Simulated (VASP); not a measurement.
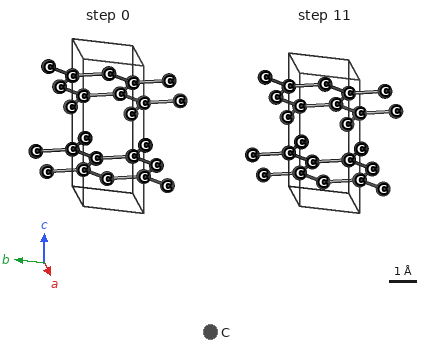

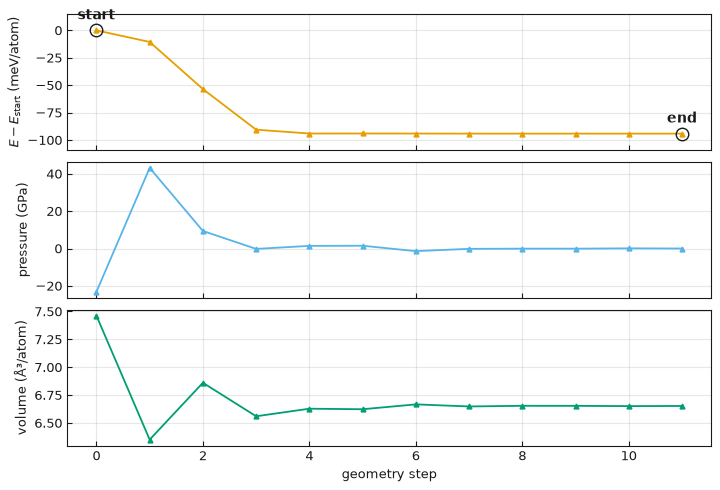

First and last geometry of a relaxation of solid C (set up in P6_3/mmc), with the history of the run. The picture is a ball-and-stick view of the cell of the calculation, seen from a free direction.

The run lets cell and atoms move.

These are results of Kohn-Sham DFT of a periodic cell, PBE with D3(BJ), VASP PAW PBE potentials, recommended (VASP), not measurements.

Input
```
SYSTEM = C
ALGO = Normal
EDIFF = 1E-7
EDIFFG = -0.002
ENCUT = 250
GGA = PE
IBRION = 2
ISIF = 3
ISMEAR = 0
IVDW = 12
KPAR = 4
LASPH = .True.
LCHARG = .False.
LREAL = .False.
LWAVE = .False.
NELM = 80
NSW = 80
PREC = Accurate
SIGMA = 0.02
```

Launched with:
```bash
cat potpaw_PBE.64/C/POTCAR > POTCAR
mpirun -np 4 vasp_std > vasp.out
```

**Did the run converge, and what did it change?**

It converged. Over 11 geometry steps the energy falls by 94.1 meV per atom. All forces vanish by symmetry, so only the cell relaxes. Pressure: −23.18 GPa at the start and 0.00 GPa at the end. No atom moves by more than 0.005 Å relative to the cell. Cell: a = b 2.423 → 2.407 Å (−0.7 %), c 5.871 → 5.303 Å (−9.7 %). Volume −10.8 %. Near-neighbour distances that change, for instance: C–C 1.399 → 1.390 Å. The space group stays P6_3/mmc (No. 194). The volume changes by over a tenth within one run on a fixed set of plane waves, so the end point should be relaxed again from the new cell.

The PBE+D3(BJ) cell relaxation behind this (4 atoms in its input) took 17 s on 4 MPI ranks of Intel Xeon Platinum 8259CL (Skylake/Cascade Lake). The host was shared with other jobs.

Follow-up:

There is a fault in the input of the VASP run above. ENCUT = 250 eV lies below the default cutoff (ENMAX) of the C potential. An incomplete basis shows most in the stress, where it acts as a false pressure (Pulay stress), and so also in a relaxed cell. The usual choice for stresses is about 1.3 times the largest ENMAX.

So the calculation was run again with this line in the INCAR, and nothing else changed:

```
ENCUT = 520
```

|  | first run | second run |
| --- | --- | --- |
| relaxed volume per atom (Å³) | 6.65 | 8.66 |
| relaxed length of the first cell vector (Å) | 2.407 | 2.466 |
| relaxed length of the third cell vector (Å) | 5.303 | 6.580 |

With the change the relaxed volume per atom grows by 2.01 Å³ (30 %). As far as this setting goes, the second run's values are the better ones. But the second run ends far from its input cell, whose plane waves it kept, so it should be relaxed again from there. The other settings and the input cell are as before, and weren't tested.

Both runs used VASP 6.6.1, the later one in a build with local bug fixes that don't change this comparison. The second took 112 s on one core of an Intel Xeon Platinum 8375C, on a shared host.
